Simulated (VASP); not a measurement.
# Workfunction calculation of AlP (part 1 of 2)

- system: AlP (slab, 16 atoms in the cell)
- method: Kohn-Sham DFT of a periodic cell, PBEsol, VASP PAW PBE potentials, recommended, no spin polarisation (VASP 6.6.1)

The structure derives from an entry of the Crystallography Open Database.

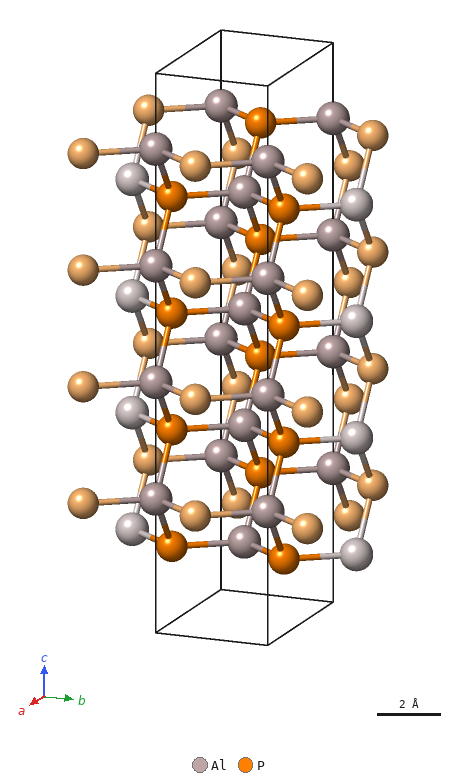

The structure (ball-and-stick view of the cell of the calculation, seen slightly off an axis; neighbours outside the cell are drawn fainter). An atom can appear more than once, as a periodic image. Near neighbours in the periodic cell (some may lie outside the picture): Al has 3 P at 2.36 Å; Al has 4 P at 2.36 Å; P has 3 Al at 2.36 Å; P has 4 Al at 2.36 Å.

INCAR
```
ALGO = Fast
DIPOL = 0.5 0.5 0.500
EDIFF = 1E-7
ENCUT = 520
GGA = PS
IDIPOL = 3
ISIF = 2
ISMEAR = 0
KPAR = 8
LASPH = True
LCHARG = True
LDIPOL = True
LREAL = False
LVACPOTAV = True
LVHAR = True
LWAVE = False
NELM = 80
PREC = Accurate
SIGMA = 0.05
```

KPOINTS
```
k-points
0
Gamma
  4 6 1
```

POSCAR
```
AlP
1.0
    5.4510000000      0.0000000000      0.0000000000
    0.0000000000      3.8544390640      0.0000000000
    0.0000000000      0.0000000000     18.4905367259
Al P
8 8
Direct
    0.5000000000      0.5000000000      0.1352042960
    0.0000000000      0.0000000000      0.2394316400
    0.5000000000      0.5000000000      0.3436589841
    0.0000000000      0.0000000000      0.4478863280
    0.5000000000      0.5000000000      0.5521136720
    0.0000000000      0.0000000000      0.6563410159
    0.5000000000      0.5000000000      0.7605683600
    0.0000000000      0.0000000000      0.8647957040
    0.7500000000      0.0000000000      0.1352042960
    0.2500000000      0.5000000000      0.2394316400
    0.7500000000      0.0000000000      0.3436589841
    0.2500000000      0.5000000000      0.4478863280
    0.7500000000      0.0000000000      0.5521136720
    0.2500000000      0.5000000000      0.6563410159
    0.7500000000      0.0000000000      0.7605683600
    0.2500000000      0.5000000000      0.8647957040
```

Launch command:
```bash
cat potpaw_PBE.64/Al/POTCAR potpaw_PBE.64/P/POTCAR > POTCAR
mpirun -np 8 vasp_std > vasp.out
```

OSZICAR
```
N       E                     dE             d eps       ncg     rms          rms(c)
DAV:   1     0.226407754567E+03    0.22641E+03   -0.23814E+04   984   0.126E+03
DAV:   2    -0.625837971122E+02   -0.28899E+03   -0.27495E+03  1264   0.185E+02
DAV:   3    -0.875110412204E+02   -0.24927E+02   -0.24656E+02  1232   0.559E+01
DAV:   4    -0.883382810911E+02   -0.82724E+00   -0.82487E+00  1320   0.116E+01
DAV:   5    -0.883645110323E+02   -0.26230E-01   -0.26217E-01  1320   0.205E+00    0.126E+01
RMM:   6    -0.845893083271E+02    0.37752E+01   -0.59513E+00  1031   0.636E+00    0.737E+00
RMM:   7    -0.841390444547E+02    0.45026E+00   -0.62961E+00  1160   0.632E+00    0.314E+00
RMM:   8    -0.840730170671E+02    0.66027E-01   -0.13695E+00  1033   0.361E+00    0.922E-01
RMM:   9    -0.840272422831E+02    0.45775E-01   -0.15036E-01  1175   0.140E+00    0.258E-01
RMM:  10    -0.840330558478E+02   -0.58136E-02   -0.47756E-02  1238   0.653E-01    0.281E-01
RMM:  11    -0.840318751230E+02    0.11807E-02   -0.87190E-03  1152   0.359E-01    0.664E-02
RMM:  12    -0.840323216274E+02   -0.44650E-03   -0.34972E-03  1177   0.211E-01    0.399E-02
RMM:  13    -0.840324123011E+02   -0.90674E-04   -0.65134E-04  1328   0.106E-01    0.359E-02
RMM:  14    -0.840324129924E+02   -0.69129E-06   -0.17422E-04  1287   0.467E-02    0.111E-02
RMM:  15    -0.840324169729E+02   -0.39805E-05   -0.43680E-05  1370   0.208E-02    0.609E-03
RMM:  16    -0.840324193287E+02   -0.23558E-05   -0.18590E-05  1198   0.120E-02    0.761E-03
RMM:  17    -0.840324189627E+02    0.36605E-06   -0.34970E-06  1176   0.634E-03    0.227E-03
RMM:  18    -0.840324191276E+02   -0.16496E-06   -0.14853E-06  1115   0.445E-03    0.123E-03
RMM:  19    -0.840324190655E+02    0.62136E-07   -0.51630E-07   930   0.237E-03
   1 F= -.84032419E+02 E0= -.84032419E+02  d E =-.187438E-11
```

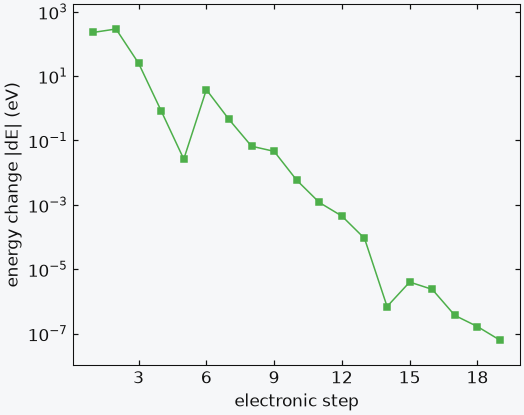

Convergence of the self-consistent field: energy change |dE| against the electronic step. It takes 19 electronic steps. The density is held fixed in the first few steps, and dE rises again when its update begins.

Parts of OUTCAR
```
EDIFF = 1E-7
   ENCUT = 520
   GGA = PS
   ISIF = 2
   ISMEAR = 0
   LASPH = True
   LREAL = False
   NELM = 80
   PREC = Accurate

 ion  position               nearest neighbor table
   1  0.500  0.500  0.135-   9 2.36   9 2.36  10 2.36
   2  0.000  0.000  0.239-  10 2.36  10 2.36   9 2.36  11 2.36
   3  0.500  0.500  0.344-  12 2.36  11 2.36  11 2.36  10 2.36
   4  0.000  0.000  0.448-  11 2.36  12 2.36  12 2.36  13 2.36
   5  0.500  0.500  0.552-  14 2.36  13 2.36  13 2.36  12 2.36
   6  0.000  0.000  0.656-  13 2.36  14 2.36  14 2.36  15 2.36
   7  0.500  0.500  0.761-  15 2.36  15 2.36  16 2.36  14 2.36
   8  0.000  0.000  0.865-  16 2.36  16 2.36  15 2.36
   9  0.750  0.000  0.135-   1 2.36   1 2.36   2 2.36
  10  0.250  0.500  0.239-   2 2.36   2 2.36   1 2.36   3 2.36
  11  0.750  0.000  0.344-   4 2.36   3 2.36   3 2.36   2 2.36
  12  0.250  0.500  0.448-   3 2.36   4 2.36   4 2.36   5 2.36
  13  0.750  0.000  0.552-   6 2.36   5 2.36   5 2.36   4 2.36
  14  0.250  0.500  0.656-   5 2.36   6 2.36   6 2.36   7 2.36
  15  0.750  0.000  0.761-   7 2.36   7 2.36   8 2.36   6 2.36
  16  0.250  0.500  0.865-   8 2.36   8 2.36   7 2.36

  LATTYP: Found a simple orthorhombic cell.
 ALAT       =     3.8544390640
 B/A-ratio  =     1.4142135625
 C/A-ratio  =     4.7972056164

  Lattice vectors:

 A1 = (   0.0000000000,  -3.8544390640,   0.0000000000)
 A2 = (   5.4510000000,   0.0000000000,   0.0000000000)
 A3 = (   0.0000000000,   0.0000000000,  18.4905367259)

Analysis of symmetry for initial positions (statically):
=====================================================================
 Subroutine PRICEL returns:
 Original cell was already a primitive cell.

 Routine SETGRP: Setting up the symmetry group for a
 simple orthorhombic supercell.

 Subroutine GETGRP returns: Found  4 space group operations
 (whereof  2 operations were pure point group operations)
 out of a pool of  8 trial point group operations.

The static configuration has the point symmetry C_1h.
 The point group associated with its full space group is C_2v.

Analysis of symmetry for dynamics (positions and initial velocities):
=====================================================================
 Subroutine PRICEL returns:
 Original cell was already a primitive cell.

 Routine SETGRP: Setting up the symmetry group for a
 simple orthorhombic supercell.

 Subroutine GETGRP returns: Found  4 space group operations
 (whereof  2 operations were pure point group operations)
 out of a pool of  8 trial point group operations.

The dynamic configuration has the point symmetry C_1h.
 The point group associated with its full space group is C_2v.

 Subroutine INISYM returns: Found  4 space group operations
 (whereof  2 operations are pure point group operations),
 and found     1 'primitive' translations

----------------------------------------------------------------------------------------

                                     Primitive cell

  volume of cell :     388.4963

  direct lattice vectors                    reciprocal lattice vectors
     5.451000000  0.000000000  0.000000000     0.183452578  0.000000000  0.000000000
     0.000000000  3.854439064  0.000000000     0.000000000  0.259441123  0.000000000
     0.000000000  0.000000000 18.490536726     0.000000000  0.000000000  0.054081718

  length of vectors
     5.451000000  3.854439064 18.490536726     0.183452578  0.259441123  0.054081718

  position of ions in fractional coordinates (direct lattice)
     0.500000000  0.500000000  0.135204296
     0.000000000  0.000000000  0.239431640
     0.500000000  0.500000000  0.343658984
     0.000000000  0.000000000  0.447886328
     0.500000000  0.500000000  0.552113672
     0.000000000  0.000000000  0.656341016
     0.500000000  0.500000000  0.760568360
     0.000000000  0.000000000  0.864795704
     0.750000000  0.000000000  0.135204296
     0.250000000  0.500000000  0.239431640
     0.750000000  0.000000000  0.343658984
     0.250000000  0.500000000  0.447886328
     0.750000000  0.000000000  0.552113672
     0.250000000  0.500000000  0.656341016
     0.750000000  0.000000000  0.760568360
     0.250000000  0.500000000  0.864795704

  ion indices of the primitive-cell ions
   primitive index   ion index
                 1           1
                 2           2
                 3           3
                 4           4
                 5           5
                 6           6
                 7           7
                 8           8
                 9           9
                10          10
                11          11
                12          12
                13          13
                14          14
                15          15
                16          16

----------------------------------------------------------------------------------------

 KPOINTS: k-points

Automatic generation of k-mesh.
 Grid dimensions read from file:
 generate k-points for:    4    6    1

 Generating k-lattice:

  Cartesian coordinates                     Fractional coordinates (reciprocal lattice)
     0.045863144  0.000000000  0.000000000     0.250000000  0.000000000  0.000000000
     0.000000000  0.043240187  0.000000000     0.000000000  0.166666667  0.000000000
     0.000000000  0.000000000  0.054081718     0.000000000  0.000000000  1.000000000

  Length of vectors
     0.045863144  0.043240187  0.054081718

  Shift w.r.t. Gamma in fractional coordinates (k-lattice)
     0.000000000  0.000000000  0.000000000

 Subroutine IBZKPT returns following result:
 ===========================================

 Found     12 irreducible k-points:

 Following reciprocal coordinates:
            Coordinates               Weight
  0.000000  0.000000  0.000000      1.000000
  0.250000  0.000000  0.000000      2.000000
  0.500000  0.000000  0.000000      1.000000
  0.000000  0.166667  0.000000      2.000000
  0.250000  0.166667  0.000000      4.000000
  0.500000  0.166667  0.000000      2.000000
  0.000000  0.333333  0.000000      2.000000
  0.250000  0.333333  0.000000      4.000000
  0.500000  0.333333  0.000000      2.000000
  0.000000  0.500000  0.000000      1.000000
  0.250000  0.500000  0.000000      2.000000
  0.500000  0.500000  0.000000      1.000000
   k-points           NKPTS =     12   k-points in BZ     NKDIM =     12   number of bands    NBANDS=     41
   number of dos      NEDOS =    301   number of ions     NIONS =     16
   total plane-waves  NPLWV = 176400
   dimension x,y,z NGX =    42 NGY =   30 NGZ =  140
   dimension x,y,z NGXF=    84 NGYF=   60 NGZF=  280
   ions per type =               8   8
   NGX,Y,Z   is equivalent  to a cutoff of  12.81, 12.94, 12.59 a.u.
   NGXF,Y,Z  is equivalent  to a cutoff of  25.62, 25.88, 25.17 a.u.
 SYSTEM =  unknown system
   PREC   = accura    normal or accurate (medium, high low for compatibility)
   ISTART =      0    job   : 0-new  1-cont  2-samecut
   ICHARG =      2    charge: 1-file 2-atom 10-const
   ISPIN  =      1    spin polarized calculation?
   LNONCOLLINEAR =      F non collinear calculations
   LSORBIT =      F    spin-orbit coupling
   LASPH  =      T    aspherical Exc in radial PAW
   ENCUT  =  520.0 eV  38.22 Ry    6.18 a.u.  10.14  7.17 34.38*2*pi/ulx,y,z
   NELM   =     80;   NELMIN=  2; NELMDL= -5     # of ELM steps
   EDIFF  = 0.1E-06   stopping-criterion for ELM
   LREAL  =      F    real-space projection
   EDIFFG = 0.1E-05   stopping-criterion for IOM
   NSW    =      0    number of steps for IOM
   IBRION =     -1    ionic relax: 0-MD 1-quasi-New 2-CG
   NFREE  =      0    steps in history (QN), initial steepest desc. (CG)
   ISIF   =      2    stress and relaxation
   ISYM   =      2    0-nonsym 1-usesym 2-fastsym
   POTIM  = 0.5000    time-step for ionic-motion
   TEBEG  =    0.0;   TEEND  =   0.0 temperature during run
   PSTRESS=    0.0 pullay stress
   NELECT =      64.0000    total number of electrons
   NUPDOWN=      -1.0000    fix difference up-down
   EMIN   =  10.00;   EMAX   =-10.00  energy-range for DOS
   EFERMI =   0.00;   METHOD = LEGACY
   ISMEAR =     0;   SIGMA  =   0.05  broadening in eV -4-tet -1-fermi 0-gaus
   EFERMI_NEDOS =   21; number of points for ismear=-14 and -15
   IALGO  =     68    algorithm
   IMIX   =      4    mixing-type and parameters
     AMIX     =   0.40;   BMIX     =  1.00
     AMIX_MAG =   1.60;   BMIX_MAG =  1.00
  volume/ion in A,a.u.               =      24.28       163.86
  Fermi-wavevector in a.u.,A,eV,Ry     =   0.897441  1.695917 10.958135  0.805400
  Thomas-Fermi vector in A             =   2.020025
   LORBIT       =      0    0 simple, 1 ext, 2 COOP (PROOUT), +10 PAW based schemes
   GGA     = PS    functional components
   LHFCALC =     F    Hartree Fock is set to
   AEXX    =    0.0000 exact exchange contribution
   IVDW    =     0    specifies the selected vdW correction
   LEPSILON=     F    determine dielectric tensor
   LRPA    =     F    only Hartree local field effects (RPA)
 non-spin polarized calculation
 RMM-DIIS sequential band-by-band and
 Gauss-broadening in eV      SIGMA  =   0.05
  energy-cutoff  :      520.00
  volume of cell :      388.50
 maximum number of plane-waves:     10522
 NGX is ok and might be reduce to    42
   NGX = 21   NGY = 15   NGZ = 69

 dipolmoment           0.000000      0.000000      0.000000 electrons x Angstroem

 number of electron      64.0000007 magnetization

 dipolmoment           0.000000      0.000000     -0.000000 electrons x Angstroem

 Free energy of the ion-electron system (eV)
  ---------------------------------------------------
  ext. energy  EPLUGINS =         0.00000000
  ---------------------------------------------------
  free energy    TOTEN  =       -84.03241907 eV

  energy without entropy =      -84.03241907  energy(sigma->0) =      -84.03241907

 E-fermi :   3.3439     XC(G=0):  -8.4067

 val. band max:        3.1112525039   @ k =   0.2500   0.1667   0.0000
 cond. band min:       4.1610542410   @ k =   0.0000   0.5000   0.0000
 fundamental gap:      1.0498017371
 Fermi energy:         3.3438657175
```

(Continued in part 2 of 2.)

Time and hardware: the VASP run behind this took 73 s of wall time on 8 MPI ranks of Intel Xeon Platinum 8488C (Sapphire Rapids). The host was shared with other jobs.

Checking the settings:

There is a warning in the output of the VASP run above:

```
The minimum charge density times volume of the cell along the axis
of the dipole correction is larger 1E-1, which could mean that your
workfunction is not accurate as there is no field free region in
your cell. Please consider either increasing the size of your cell
along the dipole correction (vacuum dimension) or perhaps
increasing the precision of your calculation.
```

The vacuum is too thin. The density hasn't died away where the dipole correction puts its step in the potential, so the correction isn't reliable.

The run was repeated with 8 Å more vacuum around the slab, and nothing else changed.

The warning no longer appears.

|  | first run | second run |
| --- | --- | --- |
| gap on the k mesh (eV) | 1.05 | 1.04 |
| energy per atom, σ → 0 (eV) | -5.2520 | -5.2478 |
| largest force on an atom (eV/Å) | 1.877 | 1.969 |

With the change the largest force rises by 0.092 eV/Å and the energy per atom rises by 0.0042 eV. As far as this setting goes, the second run's values are the better ones. The other settings are as before, and weren't tested. A separate warning, that VASP found no points to average the vacuum level over, does appear in the second run's output, so the level should be checked against the potential.

Both runs used VASP 6.6.1, the later one in a build with local bug fixes that don't change this comparison. The second took 10 min on one core of an Intel Xeon Platinum 8375C, on a shared host.
